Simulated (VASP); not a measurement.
## Workfunction calculation, with input and output: ZnO (part 1 of 3)

The run: workfunction calculation of ZnO (slab, 20 atoms in the cell). Method and program: Kohn-Sham DFT of a periodic cell, PBEsol, VASP PAW PBE potentials, recommended, no spin polarisation (VASP 6.6.1).

The structure derives from an entry of the Crystallography Open Database.

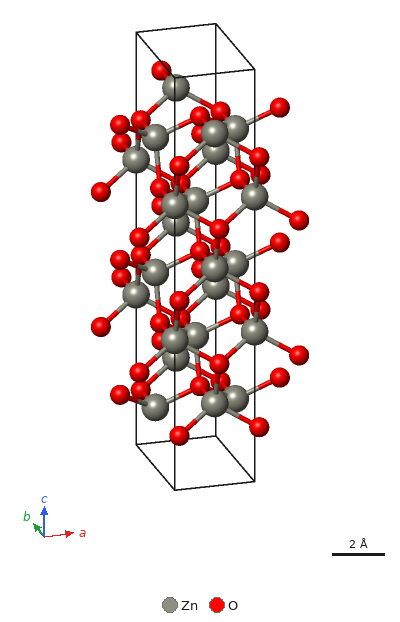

The structure (ball-and-stick view of the cell of the calculation, seen at an oblique angle; bonded neighbours outside the cell are drawn too). An atom can appear more than once, as a periodic image. Near neighbours in the periodic cell (some may lie outside the picture): Zn has 3 O at 1.97 to 1.98 Å; Zn has 4 O at 1.97 to 1.98 Å; O has 4 Zn at 1.97 to 1.98 Å; O has 3 Zn at 1.97 to 1.98 Å.

### INCAR
```
PREC = Accurate
ENCUT = 520
EDIFF = 1E-6
ISMEAR = 0
SIGMA = 0.05
LREAL = False
LASPH = True
NELM = 100
ALGO = Fast
ISIF = 2
LWAVE = False
LCHARG = True
LDIPOL = True
IDIPOL = 3
DIPOL = 0.5 0.5 0.500
GGA = PS
LVHAR = True
LVACPOTAV = True
KPAR = 8
```

### KPOINTS
```
Automatic mesh
0
Gamma
  8 6 1
```

### POSCAR
```
ZnO
1.0
    3.2493080000      0.0000000000      0.0000000000
    0.0000000000      5.2057090000      0.0000000000
    0.0000000000      0.0000000000     17.1939275176
Zn O
10 10
Direct
    0.0000000000      0.5000000000      0.1454001709
    0.4999999999      0.0000000000      0.1999539909
    0.5000000000      0.5000000000      0.3090616305
    0.9999999999      0.0000000000      0.3636154504
    0.0000000000      0.5000000000      0.4727230900
    0.4999999999      0.0000000000      0.5272769100
    0.5000000000      0.5000000000      0.6363845496
    0.9999999999      0.0000000000      0.6909383695
    0.0000000000      0.5000000000      0.8000460091
    0.4999999999      0.0000000000      0.8545998291
    0.4999999999      0.3790100000      0.1999539909
    0.0000000000      0.8790100000      0.1454001709
    0.9999999999      0.3790100000      0.3636154504
    0.5000000000      0.8790100000      0.3090616305
    0.4999999999      0.3790100000      0.5272769100
    0.0000000000      0.8790100000      0.4727230900
    0.9999999999      0.3790100000      0.6909383695
    0.5000000000      0.8790100000      0.6363845496
    0.4999999999      0.3790100000      0.8545998291
    0.0000000000      0.8790100000      0.8000460091
```

Launch command:
```bash
cat potpaw_PBE.64/Zn/POTCAR potpaw_PBE.64/O/POTCAR > POTCAR
mpirun -np 8 vasp_std > vasp.out
```

### OSZICAR
```
N       E                     dE             d eps       ncg     rms          rms(c)
DAV:   1     0.225913432075E+04    0.22591E+04   -0.82146E+04  4336   0.228E+03
DAV:   2     0.402129633160E+03   -0.18570E+04   -0.17600E+04  4320   0.602E+02
DAV:   3    -0.584173175544E+02   -0.46055E+03   -0.44303E+03  4576   0.249E+02
DAV:   4    -0.108808221810E+03   -0.50391E+02   -0.49756E+02  4832   0.864E+01
DAV:   5    -0.109909215699E+03   -0.11010E+01   -0.10963E+01  4880   0.132E+01    0.311E+01
RMM:   6    -0.944190429627E+02    0.15490E+02   -0.58790E+01  4776   0.226E+01    0.238E+01
RMM:   7    -0.944998746684E+02   -0.80832E-01   -0.85175E+00  5010   0.125E+01    0.101E+01
RMM:   8    -0.942638434298E+02    0.23603E+00   -0.15048E+00  4930   0.476E+00    0.680E+00
RMM:   9    -0.942292508196E+02    0.34593E-01   -0.62797E-01  4924   0.373E+00    0.104E+00
RMM:  10    -0.942177826009E+02    0.11468E-01   -0.17740E-01  5117   0.113E+00    0.588E-01
RMM:  11    -0.942215759091E+02   -0.37933E-02   -0.35804E-02  5176   0.573E-01    0.247E-01
RMM:  12    -0.942263919622E+02   -0.48161E-02   -0.67341E-03  5059   0.277E-01    0.223E-01
RMM:  13    -0.942257525313E+02    0.63943E-03   -0.34710E-03  5021   0.168E-01    0.537E-02
RMM:  14    -0.942259116999E+02   -0.15917E-03   -0.10777E-03  5153   0.860E-02    0.356E-02
RMM:  15    -0.942259753670E+02   -0.63667E-04   -0.34891E-04  5083   0.569E-02    0.288E-02
RMM:  16    -0.942260127696E+02   -0.37403E-04   -0.12051E-04  5029   0.340E-02    0.144E-02
RMM:  17    -0.942260226211E+02   -0.98515E-05   -0.25530E-05  4658   0.141E-02    0.517E-03
RMM:  18    -0.942260263452E+02   -0.37241E-05   -0.71669E-06  3832   0.907E-03    0.419E-03
RMM:  19    -0.942260267249E+02   -0.37967E-06   -0.29845E-06  3603   0.562E-03
   1 F= -.94226027E+02 E0= -.94226027E+02  d E =-.254938E-08
```

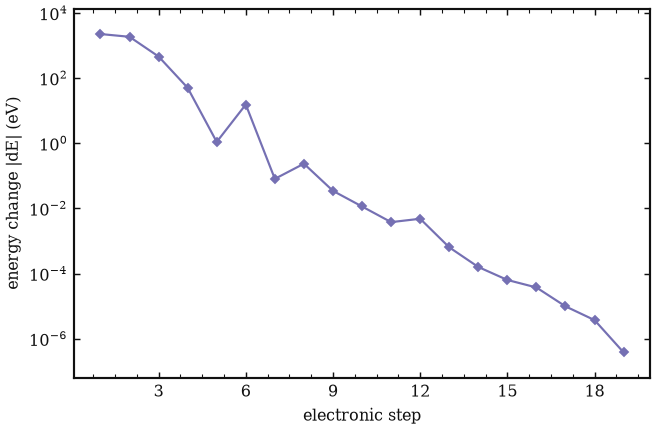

Convergence of the self-consistent field: energy change |dE| against the electronic step. It takes 19 electronic steps. The density is held fixed in the first few steps, and dE rises again when its update begins.

### Parts of OUTCAR
```
PREC = Accurate
   ENCUT = 520
   EDIFF = 1E-6
   ISMEAR = 0
   LREAL = False
   LASPH = True
   NELM = 100
   ISIF = 2
   GGA = PS

 ion  position               nearest neighbor table
   1  0.000  0.500  0.145-  12 1.97  11 1.98  11 1.98
   2  0.500  0.000  0.200-  11 1.97  14 1.98  12 1.98  12 1.98
   3  0.500  0.500  0.309-  14 1.97  11 1.98  13 1.98  13 1.98
   4  1.000  0.000  0.364-  13 1.97  16 1.98  14 1.98  14 1.98
   5  0.000  0.500  0.473-  16 1.97  13 1.98  15 1.98  15 1.98
   6  0.500  0.000  0.527-  15 1.97  18 1.98  16 1.98  16 1.98
   7  0.500  0.500  0.636-  18 1.97  15 1.98  17 1.98  17 1.98
   8  1.000  0.000  0.691-  17 1.97  20 1.98  18 1.98  18 1.98
   9  0.000  0.500  0.800-  20 1.97  17 1.98  19 1.98  19 1.98
  10  0.500  0.000  0.855-  19 1.97  20 1.98  20 1.98
  11  0.500  0.379  0.200-   2 1.97   3 1.98   1 1.98   1 1.98
  12  0.000  0.879  0.145-   1 1.97   2 1.98   2 1.98
  13  1.000  0.379  0.364-   4 1.97   5 1.98   3 1.98   3 1.98
  14  0.500  0.879  0.309-   3 1.97   2 1.98   4 1.98   4 1.98
  15  0.500  0.379  0.527-   6 1.97   7 1.98   5 1.98   5 1.98
  16  0.000  0.879  0.473-   5 1.97   4 1.98   6 1.98   6 1.98
  17  1.000  0.379  0.691-   8 1.97   9 1.98   7 1.98   7 1.98
  18  0.500  0.879  0.636-   7 1.97   6 1.98   8 1.98   8 1.98
  19  0.500  0.379  0.855-  10 1.97   9 1.98   9 1.98
  20  0.000  0.879  0.800-   9 1.97   8 1.98  10 1.98  10 1.98

  LATTYP: Found a simple orthorhombic cell.
 ALAT       =     3.2493080000
 B/A-ratio  =     1.6020977390
 C/A-ratio  =     5.2915659327

  Lattice vectors:

 A1 = (   3.2493080000,   0.0000000000,   0.0000000000)
 A2 = (   0.0000000000,   5.2057090000,   0.0000000000)
 A3 = (   0.0000000000,   0.0000000000,  17.1939275176)

Analysis of symmetry for initial positions (statically):
=====================================================================
 Subroutine PRICEL returns:
 Original cell was already a primitive cell.

 Routine SETGRP: Setting up the symmetry group for a
 simple orthorhombic supercell.

 Subroutine GETGRP returns: Found  4 space group operations
 (whereof  2 operations were pure point group operations)
 out of a pool of  8 trial point group operations.

The static configuration has the point symmetry C_1h.
 The point group associated with its full space group is C_2v.

Analysis of symmetry for dynamics (positions and initial velocities):
=====================================================================
 Subroutine PRICEL returns:
 Original cell was already a primitive cell.

 Routine SETGRP: Setting up the symmetry group for a
 simple orthorhombic supercell.

 Subroutine GETGRP returns: Found  4 space group operations
 (whereof  2 operations were pure point group operations)
 out of a pool of  8 trial point group operations.

The dynamic configuration has the point symmetry C_1h.
 The point group associated with its full space group is C_2v.

 Subroutine INISYM returns: Found  4 space group operations
 (whereof  2 operations are pure point group operations),
 and found     1 'primitive' translations

----------------------------------------------------------------------------------------

                                     Primitive cell

  volume of cell :     290.8345

  direct lattice vectors                    reciprocal lattice vectors
     3.249308000  0.000000000  0.000000000     0.307757836  0.000000000  0.000000000
     0.000000000  5.205709000  0.000000000     0.000000000  0.192096792  0.000000000
     0.000000000  0.000000000 17.193927518     0.000000000  0.000000000  0.058160068

  length of vectors
     3.249308000  5.205709000 17.193927518     0.307757836  0.192096792  0.058160068

  position of ions in fractional coordinates (direct lattice)
     0.000000000  0.500000000  0.145400171
     0.500000000  0.000000000  0.199953991
     0.500000000  0.500000000  0.309061630
     1.000000000  0.000000000  0.363615450
     0.000000000  0.500000000  0.472723090
     0.500000000  0.000000000  0.527276910
     0.500000000  0.500000000  0.636384550
     1.000000000  0.000000000  0.690938370
     0.000000000  0.500000000  0.800046009
     0.500000000  0.000000000  0.854599829
     0.500000000  0.379010000  0.199953991
     0.000000000  0.879010000  0.145400171
     1.000000000  0.379010000  0.363615450
     0.500000000  0.879010000  0.309061630
     0.500000000  0.379010000  0.527276910
     0.000000000  0.879010000  0.472723090
     1.000000000  0.379010000  0.690938370
     0.500000000  0.879010000  0.636384550
     0.500000000  0.379010000  0.854599829
     0.000000000  0.879010000  0.800046009

  ion indices of the primitive-cell ions
   primitive index   ion index
                 1           1
                 2           2
                 3           3
                 4           4
                 5           5
                 6           6
                 7           7
                 8           8
                 9           9
                10          10
                11          11
                12          12
                13          13
                14          14
                15          15
                16          16
                17          17
                18          18
                19          19
                20          20

----------------------------------------------------------------------------------------

 KPOINTS: Automatic mesh

Automatic generation of k-mesh.
 Grid dimensions read from file:
 generate k-points for:    8    6    1

 Generating k-lattice:

  Cartesian coordinates                     Fractional coordinates (reciprocal lattice)
     0.038469730  0.000000000  0.000000000     0.125000000  0.000000000  0.000000000
     0.000000000  0.032016132  0.000000000     0.000000000  0.166666667  0.000000000
     0.000000000  0.000000000  0.058160068     0.000000000  0.000000000  1.000000000

  Length of vectors
     0.038469730  0.032016132  0.058160068

  Shift w.r.t. Gamma in fractional coordinates (k-lattice)
     0.000000000  0.000000000  0.000000000

 Subroutine IBZKPT returns following result:
 ===========================================

 Found     20 irreducible k-points:

 Following reciprocal coordinates:
            Coordinates               Weight
  0.000000  0.000000  0.000000      1.000000
  0.125000  0.000000  0.000000      2.000000
  0.250000  0.000000  0.000000      2.000000
  0.375000  0.000000  0.000000      2.000000
  0.500000  0.000000  0.000000      1.000000
  0.000000  0.166667  0.000000      2.000000
  0.125000  0.166667  0.000000      4.000000
  0.250000  0.166667  0.000000      4.000000
  0.375000  0.166667  0.000000      4.000000
  0.500000  0.166667  0.000000      2.000000
  0.000000  0.333333  0.000000      2.000000
  0.125000  0.333333  0.000000      4.000000
  0.250000  0.333333  0.000000      4.000000
  0.375000  0.333333  0.000000      4.000000
  0.500000  0.333333  0.000000      2.000000
  0.000000  0.500000  0.000000      1.000000
  0.125000  0.500000  0.000000      2.000000
  0.250000  0.500000  0.000000      2.000000
  0.375000  0.500000  0.000000      2.000000
  0.500000  0.500000  0.000000      1.000000
   k-points           NKPTS =     20   k-points in BZ     NKDIM =     20   number of bands    NBANDS=    108
   number of dos      NEDOS =    301   number of ions     NIONS =     20
   total plane-waves  NPLWV = 122880
   dimension x,y,z NGX =    24 NGY =   40 NGZ =  128
   dimension x,y,z NGXF=    48 NGYF=   80 NGZF=  256
   ions per type =              10  10
   NGX,Y,Z   is equivalent  to a cutoff of  12.28, 12.77, 12.38 a.u.
   NGXF,Y,Z  is equivalent  to a cutoff of  24.56, 25.55, 24.75 a.u.
 SYSTEM =  unknown system
   PREC   = accura    normal or accurate (medium, high low for compatibility)
   ISTART =      0    job   : 0-new  1-cont  2-samecut
   ICHARG =      2    charge: 1-file 2-atom 10-const
   ISPIN  =      1    spin polarized calculation?
   LNONCOLLINEAR =      F non collinear calculations
   LSORBIT =      F    spin-orbit coupling
   LASPH  =      T    aspherical Exc in radial PAW
   ENCUT  =  520.0 eV  38.22 Ry    6.18 a.u.   6.04  9.68 31.97*2*pi/ulx,y,z
   NELM   =    100;   NELMIN=  2; NELMDL= -5     # of ELM steps
   EDIFF  = 0.1E-05   stopping-criterion for ELM
   LREAL  =      F    real-space projection
   EDIFFG = 0.1E-04   stopping-criterion for IOM
   NSW    =      0    number of steps for IOM
   IBRION =     -1    ionic relax: 0-MD 1-quasi-New 2-CG
   NFREE  =      0    steps in history (QN), initial steepest desc. (CG)
   ISIF   =      2    stress and relaxation
   ISYM   =      2    0-nonsym 1-usesym 2-fastsym
   POTIM  = 0.5000    time-step for ionic-motion
   TEBEG  =    0.0;   TEEND  =   0.0 temperature during run
   PSTRESS=    0.0 pullay stress
   NELECT =     180.0000    total number of electrons
   NUPDOWN=      -1.0000    fix difference up-down
   EMIN   =  10.00;   EMAX   =-10.00  energy-range for DOS
   EFERMI =   0.00;   METHOD = LEGACY
   ISMEAR =     0;   SIGMA  =   0.05  broadening in eV -4-tet -1-fermi 0-gaus
   EFERMI_NEDOS =   21; number of points for ismear=-14 and -15
   IALGO  =     68    algorithm
   IMIX   =      4    mixing-type and parameters
     AMIX     =   0.40;   BMIX     =  1.00
     AMIX_MAG =   1.60;   BMIX_MAG =  1.00
  volume/ion in A,a.u.               =      14.54        98.13
  Fermi-wavevector in a.u.,A,eV,Ry     =   1.395138  2.636428 26.482501  1.946409
  Thomas-Fermi vector in A             =   2.518619
   LORBIT       =      0    0 simple, 1 ext, 2 COOP (PROOUT), +10 PAW based schemes
   GGA     = PS    functional components
   LHFCALC =     F    Hartree Fock is set to
   AEXX    =    0.0000 exact exchange contribution
   IVDW    =     0    specifies the selected vdW correction
   LEPSILON=     F    determine dielectric tensor
   LRPA    =     F    only Hartree local field effects (RPA)
 non-spin polarized calculation
 RMM-DIIS sequential band-by-band and
 Gauss-broadening in eV      SIGMA  =   0.05
  energy-cutoff  :      520.00
  volume of cell :      290.83
 maximum number of plane-waves:      7872
   NGX = 13   NGY = 19   NGZ = 63

 number of electron     180.0000021 magnetization

 dipolmoment           0.000000      0.000000      0.000000 electrons x Angstroem
```

(Continued in part 2 of 3.)

Run time: the VASP run behind this needed 2.9 min of wall time on 8 MPI ranks of Intel Xeon Platinum 8488C (Sapphire Rapids). The host was shared with other jobs, which can slow a run.

Refining the calculation:

There is a warning in the output of the VASP run above:

```
The minimum charge density times volume of the cell along the axis
of the dipole correction is larger 1E-1, which could mean that your
workfunction is not accurate as there is no field free region in
your cell. Please consider either increasing the size of your cell
along the dipole correction (vacuum dimension) or perhaps
increasing the precision of your calculation.
```

The vacuum is too thin. The density hasn't died away where the dipole correction puts its step in the potential, so the correction isn't reliable.

The run was repeated with 8 Å more vacuum around the slab, and nothing else changed.

The warning no longer appears.

|  | first run | second run |
| --- | --- | --- |
| gap on the k mesh (eV) | 0.36 | 0.44 |
| energy per atom, σ → 0 (eV) | -4.7113 | -4.7095 |
| largest force on an atom (eV/Å) | 1.804 | 1.842 |

With the change the gap rises by 0.08 eV and the largest force rises by 0.038 eV/Å. As far as this setting goes, the second run's values are the better ones. The other settings are as before, and weren't tested. A separate warning, that VASP found no points to average the vacuum level over, does appear in the second run's output, so the level should be checked against the potential.

Both runs used VASP 6.6.1, the later one in a build with local bug fixes that don't change this comparison. The second took 21 min on one core of an Intel Xeon 6975P-C, on a shared host.
